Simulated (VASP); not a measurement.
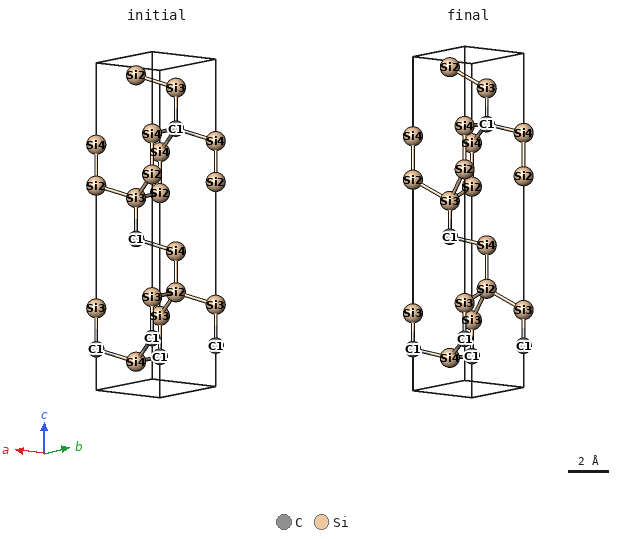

The structure of crystalline Si3C (a generated structure, set up in R3m) before (left) and after (right) a relaxation, at one scale.

The picture is a ball-and-stick view of the conventional cell (3 times the calculation's cell), seen from a free direction. Lengths and directions refer to the drawn axes.

The run lets cell and atoms move.

Computed with Kohn-Sham DFT of a periodic cell, PBEsol, VASP PAW PBE potentials, recommended (VASP 6.6.1).

Input
```
ALGO = Normal
EDIFF = 1E-7
EDIFFG = -0.005
ENCUT = 200
GGA = PS
IBRION = 2
ISIF = 3
ISMEAR = 0
LASPH = True
LCHARG = False
LREAL = False
LWAVE = False
NELM = 80
NSW = 40
PREC = Accurate
SIGMA = 0.02
```

Run as
```bash
cat potpaw_PBE.64/C/POTCAR potpaw_PBE.64/Si/POTCAR > POTCAR
mpirun -np 1 vasp_std > vasp.out
```

Describe what moved and what it gained.

Answer. Si3 moves most relative to the cell: 0.32 Å along −c. By element the largest moves are Si 0.32 Å, C 0.01 Å. The drawn cell changes as follows: a = b 3.517 → 3.258 Å (−7.4 %), c 17.232 → 17.585 Å (+2.0 %); the volume changes by −12.4 %. Some distances before and after: Si3–Si4 3.517 → 3.051 Å, C1–Si3 2.154 → 1.885 Å, C1–Si4 2.154 → 1.951 Å, Si2–Si4 2.154 → 2.285 Å. Bond angles that change, for instance: Si3–Si2–Si3 109.5° → 94.5°, C1–Si3–Si2 109.5° → 122.0°, Si3–Si2–Si4 109.5° → 122.0°. The space group stays R3m (No. 160). The energy falls by 1.475 eV per cell of the calculation in 16 geometry steps. The largest force component goes from 2.7 to 0.0016 eV/Å. Pressure: −5.39 GPa at the start and 0.01 GPa at the end. The volume changes by over a tenth within one run on a fixed set of plane waves, so the end point should be relaxed again from the new cell.

The PBEsol cell relaxation behind this (4 atoms in its input) took 55 s on one MPI rank of Intel Xeon Platinum 8375C (Ice Lake). The host was shared with other jobs, which can slow a run.

Checking the settings:

There is a fault in the input of the VASP run above. ENCUT = 200 eV lies below the default cutoff (ENMAX) of the C potential. An incomplete basis shows most in the stress, where it acts as a false pressure (Pulay stress), and so also in a relaxed cell. The usual choice for stresses is about 1.3 times the largest ENMAX.

So the calculation was run again with this line in the INCAR, and nothing else changed:

```
ENCUT = 520
```

|  | first run | second run |
| --- | --- | --- |
| relaxed volume per atom (Å³) | 13.47 | 14.32 |
| relaxed length of the first cell vector (Å) | 3.258 | 3.332 |
| relaxed length of the third cell vector (Å) | 6.156 | 6.262 |

With the change the relaxed volume per atom grows by 0.85 Å³ (6.3 %). As far as this setting goes, the second run's values are the better ones. But the second run ends far from its input cell, whose plane waves it kept, so it should be relaxed again from there. The other settings and the input cell are as before, and weren't tested. The table's cell vectors are those of the input file, which needn't be the axes named or drawn above.

Both runs used VASP 6.6.1, the later one in a build with local bug fixes that don't change this comparison. The second took 208 s on one core of an Intel Xeon 6975P-C, on a shared host.
